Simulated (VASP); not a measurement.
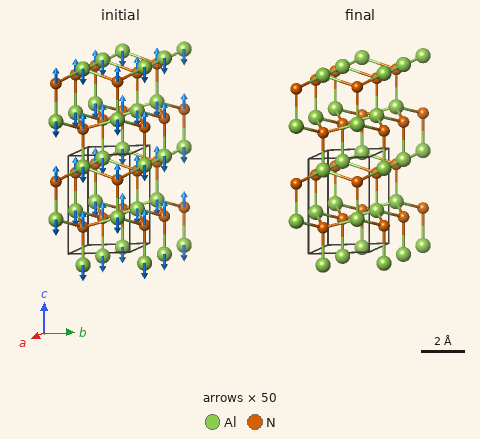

The structure of a crystal of AlN (set up in P6_3mc) before (left) and after (right) a relaxation, at one scale. The blue arrows give the displacements (the part carried along by the change of the cell is left out), magnified 50 times.

Style: ball-and-stick. Shown: the cell of the calculation, repeated 3 × 2 × 2 with one cell outlined, slightly off an axis.

The run lets cell and atoms move.

Computed with VASP 6.6.1, Kohn-Sham DFT of a periodic cell, PBE, VASP PAW PBE potentials, recommended.

Input file:
```
ALGO = Normal
EDIFF = 1E-7
EDIFFG = -0.002
ENCUT = 200
GGA = PE
IBRION = 2
ISIF = 3
ISMEAR = 0
LASPH = T
LCHARG = F
LREAL = F
LWAVE = F
NELM = 80
NSW = 80
PREC = Accurate
SIGMA = 0.02
```

Run as
```bash
cat potpaw_PBE.64/Al/POTCAR potpaw_PBE.64/N/POTCAR > POTCAR
mpirun -np 1 vasp_std > vasp.out
```

Q: Summarise the run.

A: The largest moves relative to the cell, 0.015 Å, are those of Al and N atoms. Largest moves by element: N 0.015 Å, Al 0.015 Å. The volume changes by −5.4 %, with a = b 2.927 → 2.894 Å (−1.1 %), c 4.613 → 4.467 Å (−3.2 %). Near-neighbour distances that change, for instance: Al–N 1.768 → 1.736 Å, Al–N 1.787 → 1.761 Å. The space group stays P6_3mc (No. 186). The energy falls by 40.9 meV per atom in 13 geometry steps. Largest force component: 0.014 eV/Å at the start, 0.00063 eV/Å at the end. The pressure goes from −26.73 to 0.01 GPa. At step 1 the optimiser overshot: the energy rose above the start, and later steps came back. It ran on 1 thread of Intel(R) Xeon(R) Platinum 8488C (Sapphire Rapids), with other jobs on the host.

Run time: the PBE cell relaxation behind this (4 atoms in its input) took 42 s of wall time on one MPI rank of Intel Xeon Platinum 8488C (Sapphire Rapids). The machine was shared, so the time is rough.

A closer look at the VASP input:

A setting needs another look in the VASP run above. ENCUT = 200 eV lies below the default cutoff (ENMAX) of the N potential. An incomplete basis shows most in the stress, where it acts as a false pressure (Pulay stress), and so also in a relaxed cell. The usual choice for stresses is about 1.3 times the largest ENMAX.

The run was repeated with this line in the INCAR, and nothing else changed:

```
ENCUT = 520
```

|  | first run | second run |
| --- | --- | --- |
| relaxed volume per atom (Å³) | 8.10 | 10.59 |
| relaxed length of the first cell vector (Å) | 2.894 | 3.126 |
| relaxed length of the third cell vector (Å) | 4.467 | 5.007 |
| gap on the k mesh (eV) | 4.62 | 4.08 |

With the change the relaxed volume per atom grows by 2.49 Å³ (31 %) and the gap falls by 0.54 eV. As far as this setting goes, the second run's values are the better ones. But the second run ends far from its input cell, whose plane waves it kept, so it should be relaxed again from there. The other settings and the input cell are as before, and weren't tested.

Both runs used VASP 6.6.1, the later one in a build with local bug fixes that don't change this comparison. The second took 99 s on one core of an Intel Xeon 6975P-C, on a shared host.
